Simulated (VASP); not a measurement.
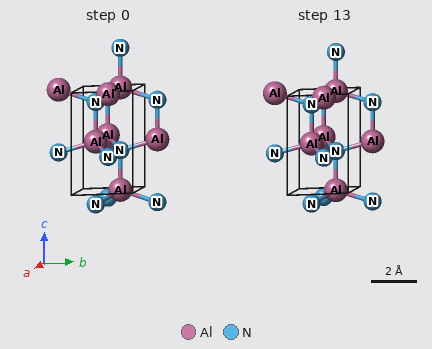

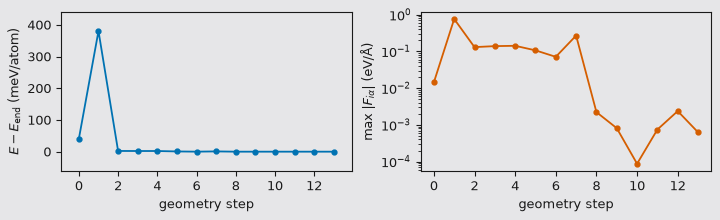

First and last geometry of a relaxation of solid AlN (set up in P6_3mc), with the history of the run. A ball-and-stick model of the cell of the calculation, seen from a free direction.

The run lets cell and atoms move.

The calculation used VASP 6.6.1, Kohn-Sham DFT of a periodic cell, PBE, VASP PAW PBE potentials, recommended.

Input file:
```
ALGO = Fast ; EDIFF = 1E-7
EDIFFG = -0.002 ; ENCUT = 200
GGA = PE ; IBRION = 2
ISIF = 3 ; ISMEAR = 0
KPAR = 4 ; LASPH = True
LCHARG = False ; LREAL = False
LWAVE = False ; NELM = 80
NSW = 80 ; PREC = Accurate
SIGMA = 0.02
```

Command:
```bash
cat potpaw_PBE.64/Al/POTCAR potpaw_PBE.64/N/POTCAR > POTCAR
mpirun -np 4 vasp_std > vasp.out
```

Did the run converge, and what did it change?

Answer. It converged. The largest moves relative to the cell, 0.015 Å, are those of Al and N atoms. Largest moves by element: Al 0.015 Å, N 0.015 Å. Cell: a = b 2.927 → 2.894 Å (−1.1 %), c 4.613 → 4.467 Å (−3.2 %). Volume −5.4 %. Some distances before and after: Al–N 1.768 → 1.736 Å, Al–N 1.787 → 1.761 Å. The space group stays P6_3mc (No. 186). The energy falls by 40.9 meV per atom in 13 geometry steps. The largest force component goes from 0.014 to 0.00063 eV/Å. The pressure goes from −26.73 to 0.00 GPa. At step 1 the optimiser overshot: the energy rose above the start, and later steps came back.

```json
{"step": "0", "E − E(0), meV/atom": "0.00", "largest force component, eV/Å": "0.0144", "pressure, GPa": "-26.73", "volume, Å³/atom": "8.559"}
{"step": "1", "E − E(0), meV/atom": "339.52", "largest force component, eV/Å": "0.7637", "pressure, GPa": "112.52", "volume, Å³/atom": "6.909"}
{"step": "2", "E − E(0), meV/atom": "-38.59", "largest force component, eV/Å": "0.1309", "pressure, GPa": "-1.84", "volume, Å³/atom": "8.143"}
{"step": "3", "E − E(0), meV/atom": "-38.77", "largest force component, eV/Å": "0.1394", "pressure, GPa": "-0.08", "volume, Å³/atom": "8.117"}
{"step": "4", "E − E(0), meV/atom": "-38.77", "largest force component, eV/Å": "0.1422", "pressure, GPa": "0.50", "volume, Å³/atom": "8.108"}
{"step": "5", "E − E(0), meV/atom": "-40.12", "largest force component, eV/Å": "0.1069", "pressure, GPa": "0.41", "volume, Å³/atom": "8.104"}
{"step": "6", "E − E(0), meV/atom": "-40.79", "largest force component, eV/Å": "0.0712", "pressure, GPa": "0.23", "volume, Å³/atom": "8.097"}
{"step": "7", "E − E(0), meV/atom": "-40.02", "largest force component, eV/Å": "0.2700", "pressure, GPa": "-0.72", "volume, Å³/atom": "8.111"}
{"step": "8", "E − E(0), meV/atom": "-40.85", "largest force component, eV/Å": "0.0022", "pressure, GPa": "0.03", "volume, Å³/atom": "8.100"}
{"step": "9", "E − E(0), meV/atom": "-40.85", "largest force component, eV/Å": "0.0008", "pressure, GPa": "0.02", "volume, Å³/atom": "8.100"}
{"step": "10", "E − E(0), meV/atom": "-40.85", "largest force component, eV/Å": "0.0001", "pressure, GPa": "-0.02", "volume, Å³/atom": "8.101"}
{"step": "11", "E − E(0), meV/atom": "-40.85", "largest force component, eV/Å": "0.0007", "pressure, GPa": "-0.06", "volume, Å³/atom": "8.101"}
{"step": "12", "E − E(0), meV/atom": "-40.85", "largest force component, eV/Å": "0.0024", "pressure, GPa": "0.07", "volume, Å³/atom": "8.100"}
{"step": "13", "E − E(0), meV/atom": "-40.85", "largest force component, eV/Å": "0.0006", "pressure, GPa": "0.00", "volume, Å³/atom": "8.101"}
```

Cost: the PBE cell relaxation behind this (4 atoms in its input) needed 36 s on 4 MPI ranks of AMD EPYC 7R43 (Zen 3). The host was shared with other jobs.

Refining the calculation:

There is a fault in the input of the VASP run above. ENCUT = 200 eV lies below the default cutoff (ENMAX) of the N potential. An incomplete basis shows most in the stress, where it acts as a false pressure (Pulay stress), and so also in a relaxed cell. The usual choice for stresses is about 1.3 times the largest ENMAX.

The run was repeated with this line in the INCAR, and nothing else changed:

```
ENCUT = 520
```

|  | first run | second run |
| --- | --- | --- |
| relaxed volume per atom (Å³) | 8.10 | 10.59 |
| relaxed length of the first cell vector (Å) | 2.894 | 3.126 |
| relaxed length of the third cell vector (Å) | 4.467 | 5.007 |
| gap on the k mesh (eV) | 4.62 | 4.08 |

With the change the relaxed volume per atom grows by 2.49 Å³ (31 %) and the gap falls by 0.54 eV. As far as this setting goes, the second run's values are the better ones. But the second run ends far from its input cell, whose plane waves it kept, so it should be relaxed again from there. The other settings and the input cell are as before, and weren't tested.

Both runs used VASP 6.6.1, the later one in a build with local bug fixes that don't change this comparison. The second took 279 s on one core of an Intel Xeon Platinum 8375C, on a shared host.
